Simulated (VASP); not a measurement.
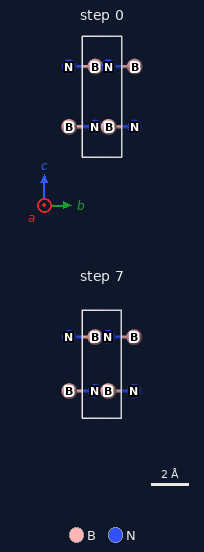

The structure of solid BN (set up in P6_3/mmc) before (top) and after (bottom) a relaxation, at one scale.

The picture is a ball-and-stick view of the cell of the calculation, seen along the a axis.

The run lets cell and atoms move.

These are results of VASP 6.6.1, Kohn-Sham DFT of a periodic cell, LDA, VASP PAW LDA potentials, recommended, not measurements.

Input
```
  PREC = Accurate
  ENCUT = 350
  EDIFF = 1E-7
  ISMEAR = 0
  SIGMA = 0.02
  LREAL = False
  LASPH = True
  NELM = 60
  ALGO = Fast
  ISIF = 3
  LWAVE = False
  LCHARG = False
  GGA = CA
  IBRION = 2
  NSW = 80
  EDIFFG = -0.002
```

Run as
```bash
cat potpaw_LDA.64/B/POTCAR potpaw_LDA.64/N/POTCAR > POTCAR
mpirun -np 1 vasp_std > vasp.out
```

### Describe what moved and what it gained.

No atom moves by more than 0.005 Å relative to the cell. The drawn cell changes as follows: a = b 2.498 → 2.475 Å (−0.9 %), c 6.636 → 5.932 Å (−10.6 %); the volume changes by −12.2 %. Some distances before and after: B–N 1.442 → 1.429 Å. The space group stays P6_3/mmc (No. 194). After 7 geometry steps the energy has fallen by 45.0 meV per atom. All forces vanish by symmetry, so only the cell relaxes. Pressure: −13.38 GPa at the start and 0.00 GPa at the end. At step 1 the optimiser overshot: the energy rose above the start, and the next steps came back. The volume changes by over a tenth within one run on a fixed set of plane waves, so the end point should be relaxed again from the new cell. It ran on 1 thread of Intel(R) Xeon(R) 6975P-C (Granite Rapids), with other jobs on the host.

Run time: the LDA cell relaxation behind this (4 atoms in its input) took 17 s on one MPI rank of Intel Xeon 6975P-C (Granite Rapids). The machine was shared with other jobs, which can slow a run.

Checking the settings:

There is a fault in the input of the VASP run above. ENCUT = 350 eV lies below the default cutoff (ENMAX) of the N potential. An incomplete basis shows most in the stress, where it acts as a false pressure (Pulay stress), and so also in a relaxed cell. The usual choice for stresses is about 1.3 times the largest ENMAX.

The run was repeated with this line in the INCAR, all else as before:

```
ENCUT = 520
```

|  | first run | second run |
| --- | --- | --- |
| relaxed volume per atom (Å³) | 7.87 | 8.68 |
| relaxed length of the first cell vector (Å) | 2.475 | 2.491 |
| relaxed length of the third cell vector (Å) | 5.932 | 6.465 |
| gap on the k mesh (eV) | 4.12 | 4.20 |

With the change the relaxed volume per atom grows by 0.81 Å³ (10 %) and the gap rises by 0.08 eV. As far as this setting goes, the second run's values are the better ones. The other settings and the input cell are as before, and weren't tested. The table's cell vectors are those of the input file, which needn't be the axes named or drawn above.

Both runs used VASP 6.6.1, the later one in a build with local bug fixes that don't change this comparison. The second took 45 s on one core of an Intel Xeon 6975P-C, on a shared host.
